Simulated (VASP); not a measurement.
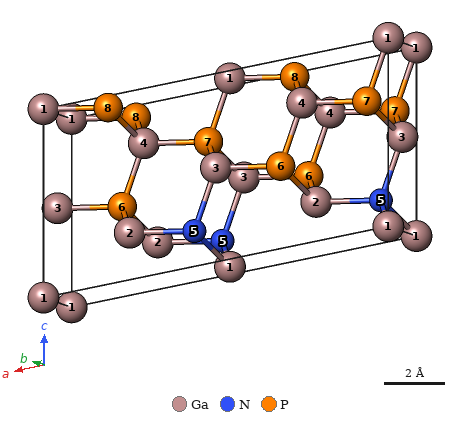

This is the input geometry for a relaxation of a crystal of Ga4P3N (a generated structure, set up in Cm). The picture is a ball-and-stick view of the conventional cell (2 times the calculation's cell), seen from a free direction. Lengths and directions refer to the drawn axes.

The run lets cell and atoms move.

Method: VASP, Kohn-Sham DFT of a periodic cell, PBEsol, VASP PAW PBE potentials, recommended.

The input:
```
SYSTEM = Ga4P3N
  PREC = Accurate
  ENCUT = 200
  EDIFF = 1E-6
  ISMEAR = 0
  SIGMA = 0.02
  LREAL = .False.
  LASPH = .True.
  NELM = 100
  ALGO = Normal
  ISIF = 3
  LWAVE = .False.
  LCHARG = .False.
  GGA = PS
  IBRION = 2
  NSW = 40
  EDIFFG = -0.01
  KPAR = 2
```

Run as
```bash
cat potpaw_PBE.64/Ga_d/POTCAR potpaw_PBE.64/N/POTCAR potpaw_PBE.64/P/POTCAR > POTCAR
mpirun -np 2 vasp_std > vasp.out
```

The structure:
```
CELL_PARAMETERS angstrom
-2.60773 2.60773 0.00000
-2.60773 -5.21547 2.60773
2.60773 2.60773 5.21547
ATOMIC_POSITIONS crystal
Ga 0.00000 0.00000 0.00000
Ga 0.75000 0.50000 0.25000
Ga 0.50000 0.00000 0.50000
Ga 0.25000 0.50000 0.75000
N 0.56250 0.12500 0.18750
P 0.31250 0.62500 0.43750
P 0.06250 0.12500 0.68750
P 0.81250 0.62500 0.93750
```

**What does the optimiser find from here?**

The energy falls by 4.809 eV per cell of the calculation in 33 geometry steps. Largest force component: 3.1 eV/Å at the start, 0.0066 eV/Å at the end. The pressure goes from −44.08 to 0.06 GPa. The atom that moves furthest relative to the cell is Ga2 (0.30 Å along [−3 0 −1]). By element the largest moves are Ga 0.30 Å, P 0.12 Å, N 0.05 Å. The drawn cell changes as follows: a 12.231 → 11.532 Å (−5.7 %), b 3.688 → 3.473 Å (−5.8 %), c 6.388 → 6.016 Å (−5.8 %), β 100.0° → 100.4°; the volume changes by −16.5 %. Among the contacts that change: Ga2–N5 2.258 → 1.877 Å, Ga3–N5 2.258 → 1.910 Å, Ga1–N5 2.258 → 1.972 Å, Ga4–P6 2.258 → 2.164 Å. Bond angles that change, for instance: N5–Ga1–N5 109.5° → 123.4°, Ga1–N5–Ga1 109.5° → 123.4°, P6–Ga2–P8 109.5° → 97.9°. The space group stays Cm (No. 8). At step 1 the optimiser overshot: the energy rose above the start, and later steps came back. The volume changes by over a tenth within one run on a fixed set of plane waves, so the end point should be relaxed again from the new cell.

After the run, drawn alike:

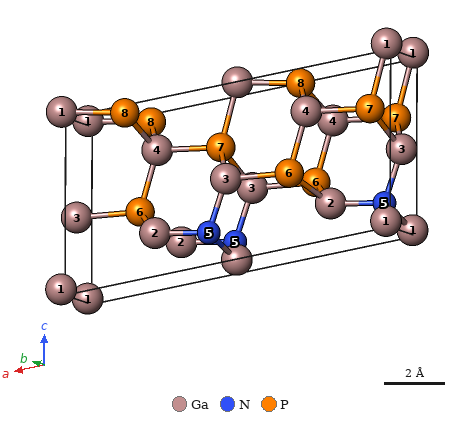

The PBEsol cell relaxation behind this (8 atoms in its input) took 10 min of wall time on 2 MPI ranks of Intel Xeon Platinum 8488C (Sapphire Rapids). The host was shared, so the time is rough.

Follow-up:

A setting needs another look in the VASP run above. ENCUT = 200 eV lies below the default cutoff (ENMAX) of the N potential. An incomplete basis shows most in the stress, where it acts as a false pressure (Pulay stress), and so also in a relaxed cell. The usual choice for stresses is about 1.3 times the largest ENMAX.

The run was repeated with this line in the INCAR, all else as before:

```
ENCUT = 520
```

|  | first run | second run |
| --- | --- | --- |
| relaxed volume per atom (Å³) | 14.81 | 17.63 |
| relaxed length of the first cell vector (Å) | 3.473 | 3.686 |
| relaxed length of the second cell vector (Å) | 6.022 | 6.370 |
| relaxed length of the third cell vector (Å) | 6.016 | 6.381 |

With the change the relaxed volume per atom grows by 2.82 Å³ (19 %). As far as this setting goes, the second run's values are the better ones. The other settings and the input cell are as before, and weren't tested. The table's cell vectors are those of the input file, which needn't be the axes named or drawn above.

Both runs used VASP 6.6.1, the later one in a build with local bug fixes that don't change this comparison. The second took 27 min on one core of an Intel Xeon 6975P-C, on a shared host.
